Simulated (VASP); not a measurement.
# Band-edge properties of Cu2O, part 2 of 2

The runs below take Cu2O at its given cell and follow the band edges through several levels. The start is a cell from a database of measured crystal structures.

VASP 6.6.1, plane waves and PAW; the level of theory is named at each step.

So far, least gap on mesh and path (eV): step 3 (bands on a dense mesh) 0.491; step 6 (bands on the mesh of the strain series) 0.491; step 8 (bands of the strained cell, strain hydrostatic -0.5 %) 0.525; step 10 (bands of the strained cell, strain hydrostatic 0.5 %) 0.457.

The database entry behind the starting cell differs from later determinations by our own check (0.1 to 0.3 % short, probably kX units), so it need not match the best structure at ambient conditions.

## (11) Strained cell, atoms relaxed, strain along x -0.5 %

File INCAR:

```
SYSTEM = Cu2O
PREC = Accurate
ENCUT = 520
EDIFF = 1E-06
NELM = 100
ISMEAR = 0
SIGMA = 0.02
LREAL = .FALSE.
ALGO = Normal
GGA = PS
NBANDS = 34
LORBIT = 11
LWAVE = .FALSE.
LCHARG = .FALSE.
KPAR = 4
IBRION = 2
NSW = 30
ISIF = 2
EDIFFG = -0.003
```

File POSCAR:

```
Cu2O
1.0
    4.2387000000      0.0000000000      0.0000000000
    0.0000000000      4.2600000000      0.0000000000
    0.0000000000      0.0000000000      4.2600000000
Cu O
4 2
Direct
    0.2500000000      0.2500000000      0.2500000000
    0.2500000000      0.7500000000      0.7500000000
    0.7500000000      0.7500000000      0.2500000000
    0.7500000000      0.2500000000      0.7500000000
    0.0000000000      0.0000000000      0.0000000000
    0.5000000000      0.5000000000      0.5000000000
```

File KPOINTS:

```
Automatic mesh
0
Gamma
6 6 6
0 0 0
```

PAW data sets: Cu and O (PBE family, release 64).

On the command line:

```console
$ mpirun -np 4 vasp_std
```

It took 15 s on 4 MPI ranks of AMD EPYC 9R45, shared host; peak memory 0.81 GiB.

The run keeps the 16 symmetry operations of its start, so it cannot find a distortion of lower symmetry.

The forces vanish from the start, and no atom moves.

## (12) Bands of the strained cell, strain along x -0.5 %

Changes to INCAR since step 11:

```diff
@@ -10,3 +10,3 @@
 GGA = PS
-NBANDS = 34
+NBANDS = 44
 LORBIT = 11
@@ -15,5 +15,2 @@
 KPAR = 4
-IBRION = 2
-NSW = 30
 ISIF = 2
-EDIFFG = -0.003
```

POSCAR is that of step 11.

KPOINTS is that of step 11.

File KPOINTS_OPT:

```
Line mode
16
Line-mode
Reciprocal
  0.00000000   0.00000000   0.00000000 GAMMA
  0.00000000   0.00000000   0.50000000 X

  0.00000000   0.00000000   0.50000000 X
  0.00000000   0.50000000   0.50000000 M

  0.00000000   0.50000000   0.50000000 M
  0.00000000   0.00000000   0.00000000 GAMMA

  0.00000000   0.00000000   0.00000000 GAMMA
  0.50000000   0.00000000   0.00000000 Z

  0.50000000   0.00000000   0.00000000 Z
  0.50000000   0.00000000   0.50000000 R

  0.50000000   0.00000000   0.50000000 R
  0.50000000   0.50000000   0.50000000 A

  0.50000000   0.50000000   0.50000000 A
  0.50000000   0.00000000   0.00000000 Z

  0.00000000   0.00000000   0.50000000 X
  0.50000000   0.00000000   0.50000000 R

  0.00000000   0.50000000   0.50000000 M
  0.50000000   0.50000000   0.50000000 A
```

On the command line:

```console
$ mpirun -np 4 vasp_std
```

Wall time 53 s (4 MPI ranks); peak memory 1.1 GiB.

The electronic bands at the labelled points (eV, zero at the valence-band top; v1 is the highest filled band, c1 the lowest empty one):

```csv
point,v4,v3,v2,v1,c1,c2,c3,c4
Γ,-1.59,-0.01,-0.01,0.00,0.49,1.13,1.17,7.89
X,-1.21,-1.21,-0.41,-0.41,2.23,2.23,4.17,4.17
M,-1.22,-1.22,-0.68,-0.68,1.85,1.85,3.82,3.82
Γ,-1.59,-0.01,-0.01,0.00,0.49,1.13,1.17,7.89
Z,-1.21,-1.21,-0.42,-0.42,2.23,2.23,4.17,4.17
R,-1.22,-1.22,-0.67,-0.67,1.85,1.85,3.82,3.82
A,-1.03,-0.58,-0.58,-0.58,2.37,2.37,2.40,4.86
Z,-1.21,-1.21,-0.42,-0.42,2.23,2.23,4.17,4.17
jump to X,-1.21,-1.21,-0.41,-0.41,2.23,2.23,4.17,4.17
R,-1.22,-1.22,-0.67,-0.67,1.85,1.85,3.82,3.82
jump to M,-1.22,-1.22,-0.68,-0.68,1.85,1.85,3.82,3.82
A,-1.03,-0.58,-0.58,-0.58,2.37,2.37,2.40,4.86
```

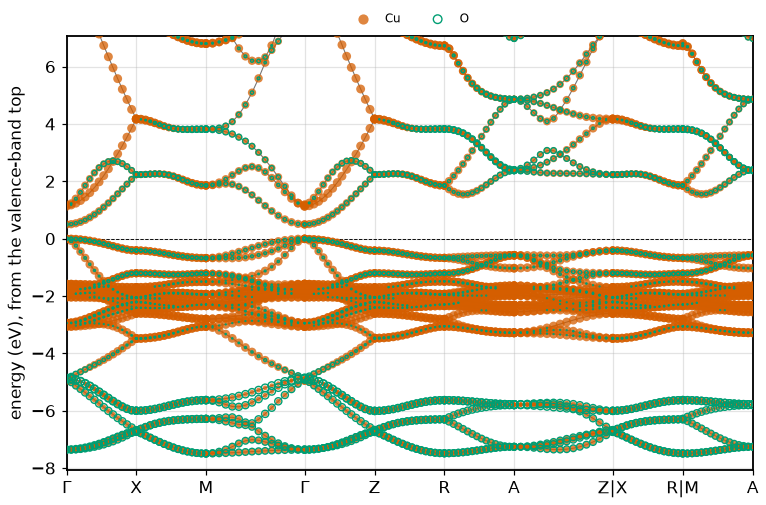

Electronic bands along the path; dots are coloured as in the legend, and their area grows with the weight.

Between step 6 and this run (strain along x -0.5 %) the value for the least gap on mesh and path moves from 0.491 eV to 0.494 eV.

## (13) Strained cell, atoms relaxed, strain along x 0.5 %

Changes to INCAR since step 12:

```diff
@@ -10,3 +10,3 @@
 GGA = PS
-NBANDS = 44
+NBANDS = 34
 LORBIT = 11
@@ -15,2 +15,5 @@
 KPAR = 4
+IBRION = 2
+NSW = 30
 ISIF = 2
+EDIFFG = -0.003
```

Changes to POSCAR since step 12:

```diff
@@ -2,3 +2,3 @@
 1.0
-    4.2387000000      0.0000000000      0.0000000000
+    4.2813000000      0.0000000000      0.0000000000
     0.0000000000      4.2600000000      0.0000000000
```

KPOINTS is that of step 12.

On the command line:

```console
$ mpirun -np 4 vasp_std
```

It took 15 s on 4 MPI ranks; peak memory 0.82 GiB; 60 s of CPU time.

The forces vanish from the start, and no atom moves.

## (14) Bands of the strained cell, strain along x 0.5 %

Changes to INCAR since step 13:

```diff
@@ -10,3 +10,3 @@
 GGA = PS
-NBANDS = 34
+NBANDS = 44
 LORBIT = 11
@@ -15,5 +15,2 @@
 KPAR = 4
-IBRION = 2
-NSW = 30
 ISIF = 2
-EDIFFG = -0.003
```

POSCAR is that of step 13.

KPOINTS is that of step 13.

KPOINTS_OPT is that of step 12.

On the command line:

```console
$ mpirun -np 4 vasp_std
```

The job ended after 53 s (4 MPI ranks; peak memory 1.1 GiB; 3.5 min of CPU time).

Electronic bands along the path, in eV, zero at the valence-band top; v1 is the highest filled band, c1 the lowest empty one:

```csv
point,v4,v3,v2,v1,c1,c2,c3,c4
Γ,-1.56,-0.01,0.00,0.00,0.48,1.17,1.21,7.81
X,-1.18,-1.18,-0.41,-0.41,2.21,2.21,4.18,4.18
M,-1.20,-1.20,-0.66,-0.66,1.85,1.85,3.81,3.81
Γ,-1.56,-0.01,0.00,0.00,0.48,1.17,1.21,7.81
Z,-1.18,-1.18,-0.40,-0.40,2.21,2.21,4.18,4.18
R,-1.20,-1.20,-0.66,-0.66,1.85,1.85,3.80,3.80
A,-1.02,-0.57,-0.57,-0.57,2.38,2.41,2.41,4.82
Z,-1.18,-1.18,-0.40,-0.40,2.21,2.21,4.18,4.18
jump to X,-1.18,-1.18,-0.41,-0.41,2.21,2.21,4.18,4.18
R,-1.20,-1.20,-0.66,-0.66,1.85,1.85,3.80,3.80
jump to M,-1.20,-1.20,-0.66,-0.66,1.85,1.85,3.81,3.81
A,-1.02,-0.57,-0.57,-0.57,2.38,2.41,2.41,4.82
```

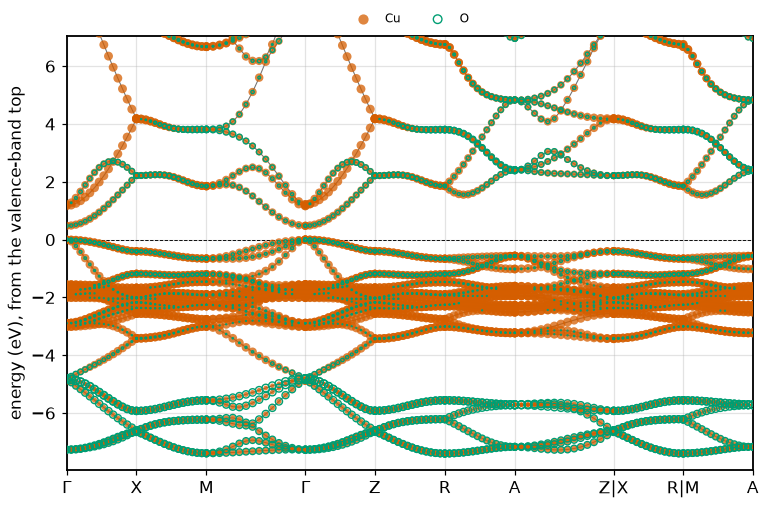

Electronic bands along the path; dots are coloured as in the legend, and their area grows with the weight.

Between step 6 and this run (strain along x 0.5 %) the value for the least gap on mesh and path moves from 0.491 eV to 0.475 eV.

## (15) Deformation of the gap

This step: gap under strain, PBEsol; plane waves and PAW (VASP 6.6.1).

The slopes are differences of the gaps above.

No new run; the numbers come from the runs before.

Linear strain along the axis, or along all three; slopes differ where strain splits an edge or moves it to another point. Gap under strain:

```csv
strain,gap at -0.5 % (eV),gap unstrained (eV),gap at +0.5 % (eV),slope under compression (eV per unit strain),slope under tension (eV per unit strain)
hydrostatic,0.5255,0.4907,0.4572,-6.96,-6.7
along x,0.4938,0.4907,0.4752,-0.62,-3.1
```

## (16) Orbitals for bands with HSE06

This step: PBE; plane waves and PAW (Cu, O) (VASP 6.6.1).

The hybrid starts from PBE orbitals, which saves many expensive cycles.

File INCAR:

```
SYSTEM = Cu2O
PREC = Accurate
ENCUT = 520
EDIFF = 1E-05
NELM = 100
ISMEAR = 0
SIGMA = 0.02
LREAL = .FALSE.
ALGO = Normal
GGA = PE
NBANDS = 34
LORBIT = 11
LWAVE = .TRUE.
LCHARG = .FALSE.
KPAR = 4
```

Changes to POSCAR since step 14:

```diff
@@ -2,3 +2,3 @@
 1.0
-    4.2813000000      0.0000000000      0.0000000000
+    4.2600000000      0.0000000000      0.0000000000
     0.0000000000      4.2600000000      0.0000000000
```

File KPOINTS:

```
Automatic mesh
0
Gamma
4 4 4
0 0 0
```

On the command line:

```console
$ mpirun -np 4 vasp_std
```

Run time: 5.6 s. Hardware: 4 MPI ranks; peak memory 0.63 GiB.

A gap read on the k-mesh alone can miss the band edges.

This step gave:

```
bands                          : 34
irreducible k-points           : 10
symmetry operations            : 48
free energy (TOTEN)            : -27.21 eV
Fermi energy                   : 4.880 eV
pressure                       : 4.381 GPa
gap on the k-mesh              : 0.5180 eV
least direct gap on the k-mesh : 0.5180 eV
```

At this level the gap is 0.52 eV on the k-mesh of the self-consistent run, which can miss the band edges.

## (17) Bands with HSE06

This step: HSE06; plane waves and PAW (Cu, O) (VASP 6.6.1).

A quarter of screened exact exchange corrects much of the semilocal gap error; its cost forces a coarser mesh.

File INCAR:

```
SYSTEM = Cu2O
PREC = Accurate
ENCUT = 520
EDIFF = 1E-06
NELM = 100
ISMEAR = 0
SIGMA = 0.02
LREAL = .FALSE.
ALGO = Normal
LHFCALC = .TRUE.
AEXX = 0.25
GGA = PE
HFSCREEN = 0.2
LASPH = .TRUE.
NBANDS = 34
PRECFOCK = Fast
LORBIT = 11
LWAVE = .FALSE.
LCHARG = .FALSE.
KPAR = 4
ISIF = 2
```

POSCAR is that of step 16.

KPOINTS is that of step 16.

File KPOINTS_OPT:

```
Line mode
8
Line-mode
Reciprocal
  0.00000000   0.00000000   0.00000000 GAMMA
  0.00000000   0.50000000   0.00000000 X

  0.00000000   0.50000000   0.00000000 X
  0.50000000   0.50000000   0.00000000 M

  0.50000000   0.50000000   0.00000000 M
  0.00000000   0.00000000   0.00000000 GAMMA

  0.00000000   0.00000000   0.00000000 GAMMA
  0.50000000   0.50000000   0.50000000 R

  0.50000000   0.50000000   0.50000000 R
  0.00000000   0.50000000   0.00000000 X

  0.50000000   0.50000000   0.00000000 M
  0.50000000   0.50000000   0.50000000 R
```

The run starts from files that an earlier step left in the folder.

On the command line:

```console
$ mpirun -np 4 vasp_std
```

Wall time 36 min (4 MPI ranks); peak memory 1.3 GiB.

Numbers from this step:

- SCF cycles: 11
- free energy (TOTEN): -31.71 eV
- Fermi energy: 3.917 eV
- pressure: 2.619 GPa
- least gap on mesh and path: 2.042 eV
- least direct gap on mesh and path: 2.042 eV

Electronic bands along the path, in eV, zero at the valence-band top; v1 is the highest filled band, c1 the lowest empty one:

```csv
point,v4,v3,v2,v1,c1,c2,c3,c4
Γ,-2.27,0.00,0.00,0.00,2.04,2.52,2.52,10.12
X,-1.73,-1.73,-0.32,-0.32,3.85,3.85,5.67,5.67
M,-1.76,-1.76,-0.70,-0.70,3.40,3.40,5.53,5.53
Γ,-2.27,0.00,0.00,0.00,2.04,2.52,2.52,10.12
R,-0.91,-0.77,-0.77,-0.77,3.86,3.86,3.86,6.83
X,-1.73,-1.73,-0.32,-0.32,3.85,3.85,5.67,5.67
jump to M,-1.76,-1.76,-0.70,-0.70,3.40,3.40,5.53,5.53
R,-0.91,-0.77,-0.77,-0.77,3.86,3.86,3.86,6.83
```

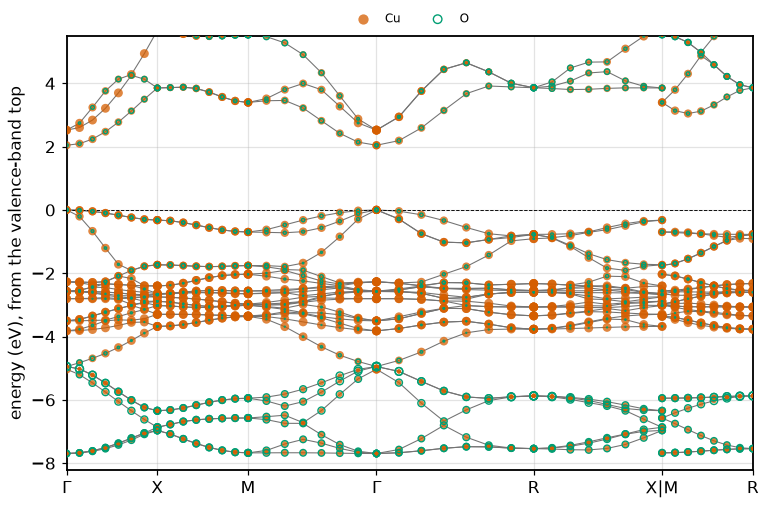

Electronic bands along the path; dots are coloured as in the legend, and their area grows with the weight.

On this path the gap is direct, 2.04 eV, with the valence top at Γ and the conduction bottom at Γ.

## (18) Results

| Quantity | Value |
| --- | --- |
| gap, PBEsol | 0.491 eV |
| gap, HSE06 without spin-orbit coupling | 2.04 eV |
| electron masses, over edge bands and x, y, z | 0.93 to 0.93 electron masses |
| hole masses, over edge bands and x, y, z | 0.14 to 3.3 electron masses |
| mean electronic dielectric constant | 9.97 |

In words: In this Pn-3m structure, which need not be the stable phase, the PBEsol gap is 0.49 eV and direct. HSE06, on a coarser mesh, gives 2.04 eV, 1.55 eV more. The two step lengths give masses within 2 % of each other, so the edges are near parabolic along x, y and z; other directions were not tested. The valence top is degenerate by symmetry; spin-orbit coupling, left out here, would split off part of it and change the hole masses, little for light elements. The strain series leaves spin-orbit coupling out, which changes how the degenerate top splits under uniaxial strain, so those slopes would differ with it. Stretching all axes by 0.5 % moves the gap by -34 meV. Where a small direct gap sets a mass, a semilocal functional that makes the gap too small makes the mass too light; phonons, excitons and temperature are left out.

Calculation against experiment:

```
                  quantity  measured           PBEsol            HSE06
band gap (direct gap) (eV)      2.17  0.49 (-1.68 eV)  2.04 (-0.13 eV)
```

Measured values from arxiv:2103.03167 (2021).

**Verdict.** For the band gap, of the levels listed nearest comes HSE06 (-0.13 eV, good agreement) and farthest PBEsol (-1.68 eV, a clear miss). Zero-point and thermal motion shift the measured gap.

## Correction: LASPH was left off and too coarse a k mesh for the dielectric tensor

This part doesn't show the input or log of the run discussed here.

The input of the phonon run of Cu2O at PBEsol doesn't set LASPH, which is off by default. Inside the PAW spheres, exchange and correlation then miss part of what the density's non-spherical shape contributes. That usually matters most for d and f shells, such as those of Cu, and VASP doesn't warn of it.

The dielectric tensor of the same run comes from a 6×6×6 mesh. It converges far more slowly with the k mesh than the energy does, because the transitions with the least energy weigh most and often lie in a small part of the zone. VASP doesn't warn of that, so only denser meshes can show it.

The rerun turns LASPH on and has a denser mesh (without the modes, to save time). Changes to INCAR:

```diff
-IBRION = 8
+LASPH = .TRUE.
```

KPOINTS:

```
Automatic mesh
0
Gamma
18 18 18
0 0 0
```

VASP rounds the bands to 36 for these ranks. The runs of the test:

| run | LASPH | k mesh | ε∞ xx | wall time |
| --- | --- | --- | --- | --- |
| first run | off | 6×6×6 | 9.969 | 3.1 min |
| the same again | off | 6×6×6 | 9.969 | 87 s |
| test | on | 9×9×9 | 9.402 | 1.8 min |
| test | on | 12×12×12 | 9.286 | 3.6 min |
| rerun | on | 18×18×18 | 9.247 | 8.7 min |

The last two rows agree within 0.039 in ε∞, so these results are converged in these settings to about that. The first run was on 4 MPI ranks of AMD EPYC 9R45 (Zen 5), shared host. The new runs used another build of VASP 6.6.1, on 16 MPI ranks of AMD EPYC (Zen 4) in a virtual machine, shared host.

ε∞ xx goes from 9.969 to 9.247 (-7.2 %). The new values replace the first ones. The other numbers above are still those of the first settings.

[Lines on the potential files, build, host, timing and source positions are cut from VASP's logs without a mark.]

[Logs are printed without paths, hosts, clocks, repeated set-up lines and the standing remarks that a program may print on its own settings, such as how far it seeks lower states.]

[Hosts, paths, dates, database ids (printed as entryN), source tags and the programs' standing remarks are cut or masked in the printed files.]

[In band tables of VASP the shares of atoms and orbitals are scaled to a sum of 1 inside the atoms' spheres.]
